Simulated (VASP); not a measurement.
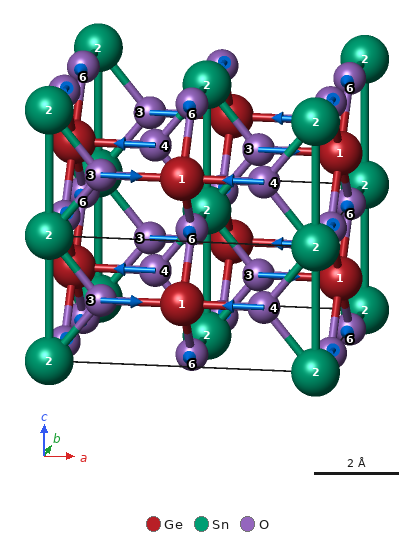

A relaxation of solid SnGeO4 (a generated structure, set up in Cmmm). The starting structure is drawn; blue arrows show the displacements (the part carried along by the change of the cell is left out), 10 times their true length.

Style: ball-and-stick. Shown: the conventional cell (2 times the calculation's cell), repeated 1 × 1 × 2 with one cell outlined, slightly off an axis. Lengths and directions refer to the drawn axes.

The run lets cell and atoms move.

All numbers below come from VASP, Kohn-Sham DFT of a periodic cell, LDA, VASP PAW LDA potentials, recommended.

Input
```
SYSTEM = SnGeO4
  ALGO = Fast
  EDIFF = 1E-7
  EDIFFG = -0.005
  ENCUT = 300
  GGA = CA
  IBRION = 2
  ISIF = 3
  ISMEAR = 0
  KPAR = 2
  LASPH = .True.
  LCHARG = .False.
  LREAL = .False.
  LWAVE = .False.
  NELM = 80
  NSW = 60
  PREC = Accurate
  SIGMA = 0.02
```

Command:
```bash
cat potpaw_LDA.64/Ge_d/POTCAR potpaw_LDA.64/Sn_d/POTCAR potpaw_LDA.64/O/POTCAR > POTCAR
mpirun -np 2 vasp_std > vasp.out
```

**Which element moves most?**

Oxygen: up to 0.10 Å, against 0.00 Å for tin.

**What happened in the run?**

The energy falls by 295 meV per atom in 15 geometry steps. The largest force component goes from 2.1 to 0.0018 eV/Å. Pressure: −46.48 GPa at the start and 0.01 GPa at the end. The largest moves relative to the cell, 0.10 Å, are those of O atoms. Sn and Ge stay in place. Cell: a 6.456 → 6.152 Å (−4.7 %), b 6.456 → 6.207 Å (−3.9 %), c 3.073 → 2.963 Å (−3.6 %). Volume −11.7 %. Some distances before and after: Ge–O 1.975 → 1.780 Å, Ge–O 1.982 → 1.872 Å, Sn–Sn 3.073 → 2.963 Å, O–Sn 1.975 → 1.960 Å. Bond angles that change, for instance: Sn–O–Sn 101.6° → 97.7°, Ge–O–Ge 101.6° → 104.7°, O–Ge–O 101.6° → 104.7°. The space group stays Cmmm (No. 65). At step 1 the optimiser overshot: the energy rose above the start, and later steps came back. The volume changes by over a tenth within one run on a fixed set of plane waves, so the end point should be relaxed again from the new cell.

The LDA cell relaxation behind this (6 atoms in its input) needed 2.8 min of wall time on 2 MPI ranks of Intel Xeon Platinum 8488C (Sapphire Rapids). The host was shared with other jobs, which can slow a run.

Refining the calculation:

A setting needs another look in the VASP run above. ENCUT = 300 eV lies below the default cutoff (ENMAX) of the O potential. An incomplete basis shows most in the stress, where it acts as a false pressure (Pulay stress), and so also in a relaxed cell. The usual choice for stresses is about 1.3 times the largest ENMAX.

The run was repeated with this line in the INCAR, and nothing else changed:

```
ENCUT = 520
```

|  | first run | second run |
| --- | --- | --- |
| relaxed volume per atom (Å³) | 9.43 | 10.54 |
| relaxed length of the first cell vector (Å) | 2.963 | 3.041 |
| relaxed length of the second cell vector (Å) | 4.370 | 4.560 |
| relaxed length of the third cell vector (Å) | 4.370 | 4.560 |
| gap on the k mesh (eV) | 2.59 | 1.20 |

With the change the gap falls by 1.39 eV and the relaxed volume per atom grows by 1.11 Å³ (12 %). As far as this setting goes, the second run's values are the better ones. The other settings and the input cell are as before, and weren't tested. The table's cell vectors are those of the input file, which needn't be the axes named or drawn above.

Both runs used VASP 6.6.1, the later one in a build with local bug fixes that don't change this comparison. The second took 240 s on one core of an Intel Xeon 6975P-C, on a shared host.
